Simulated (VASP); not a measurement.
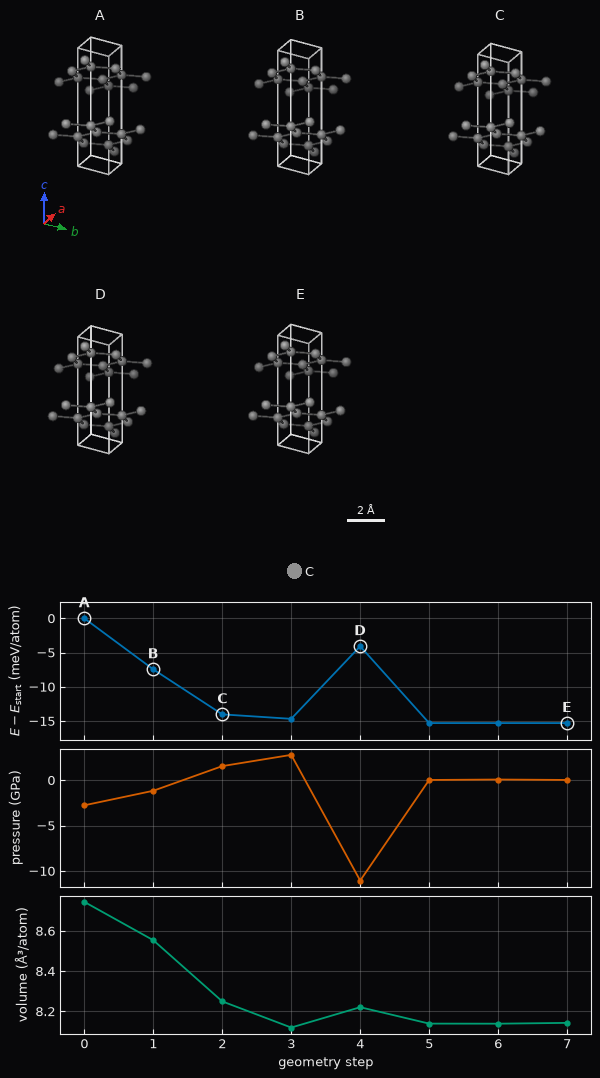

Frames of a relaxation of a crystal of C (set up in P6_3/mmc), marked on the history of the run. Style: ball-and-stick. Shown: the cell of the calculation, from a free direction.

The run lets cell and atoms move.

Theory: Kohn-Sham DFT of a periodic cell, PBE with D3(BJ), VASP PAW PBE potentials, recommended (VASP 6.6.1).

Input
```
SYSTEM = C
ALGO     = Normal         ! electronic algorithm
EDIFF    = 1E-7           ! SCF threshold, eV
EDIFFG   = -0.002         ! ionic threshold
ENCUT    = 350            ! plane-wave cutoff, eV
GGA      = PE             ! functional
IBRION   = 2              ! ionic algorithm
ISIF     = 3              ! what is computed and relaxed
ISMEAR   = 0              ! smearing method
IVDW     = 12             ! dispersion correction
KPAR     = 4            
LASPH    = .True.         ! aspherical terms in the spheres
LCHARG   = .False.        ! write CHGCAR
LREAL    = .False.        ! projectors in reciprocal space
LWAVE    = .False.        ! write WAVECAR
NELM     = 60             ! most SCF steps
NSW      = 80             ! ionic steps
PREC     = Accurate       ! precision mode
SIGMA    = 0.02           ! smearing width, eV
```

Run as
```bash
cat potpaw_PBE.64/C/POTCAR > POTCAR
mpirun -np 4 vasp_std > vasp.out
```

**Describe the path.**

After 7 geometry steps the energy has fallen by 15.3 meV per atom. All forces vanish by symmetry, so only the cell relaxes. The pressure goes from −2.76 to 0.03 GPa. No atom moves by more than 0.005 Å relative to the cell. Cell: a = b 2.456 → 2.457 Å (0.0 %), c 6.696 → 6.229 Å (−7.0 %). Volume −6.9 %. The space group stays P6_3/mmc (No. 194). It ran on 4 threads of Intel(R) Xeon(R) 6975P-C (Granite Rapids), with other jobs on the host. From step 0 to 1: volume −2.2 %, energy −7.4 meV per atom. From step 1 to 2: volume −3.6 %, energy −6.6 meV per atom. From step 2 to 4: volume −0.4 %, energy +9.9 meV per atom. From step 4 to 7: volume −0.9 %, energy −11.2 meV per atom.

The PBE+D3(BJ) cell relaxation behind this (4 atoms in its input) took 13 s (wall time) on 4 MPI ranks of Intel Xeon 6975P-C (Granite Rapids). The machine was shared, so the time is rough.

Follow-up:

There is a fault in the input of the VASP run above. ENCUT = 350 eV lies below the default cutoff (ENMAX) of the C potential. An incomplete basis shows most in the stress, where it acts as a false pressure (Pulay stress), and so also in a relaxed cell. The usual choice for stresses is about 1.3 times the largest ENMAX.

So the calculation was run again with this line in the INCAR, all else as before:

```
ENCUT = 520
```

|  | first run | second run |
| --- | --- | --- |
| relaxed volume per atom (Å³) | 8.14 | 8.85 |
| relaxed length of the first cell vector (Å) | 2.457 | 2.466 |
| relaxed length of the third cell vector (Å) | 6.229 | 6.722 |

With the change the relaxed volume per atom grows by 0.71 Å³ (8.7 %). As far as this setting goes, the second run's values are the better ones. The other settings and the input cell are as before, and weren't tested.

Both runs used VASP 6.6.1, the later one in a build with local bug fixes that don't change this comparison. The second took 82 s on one core of an Intel Xeon 6975P-C, on a shared host.
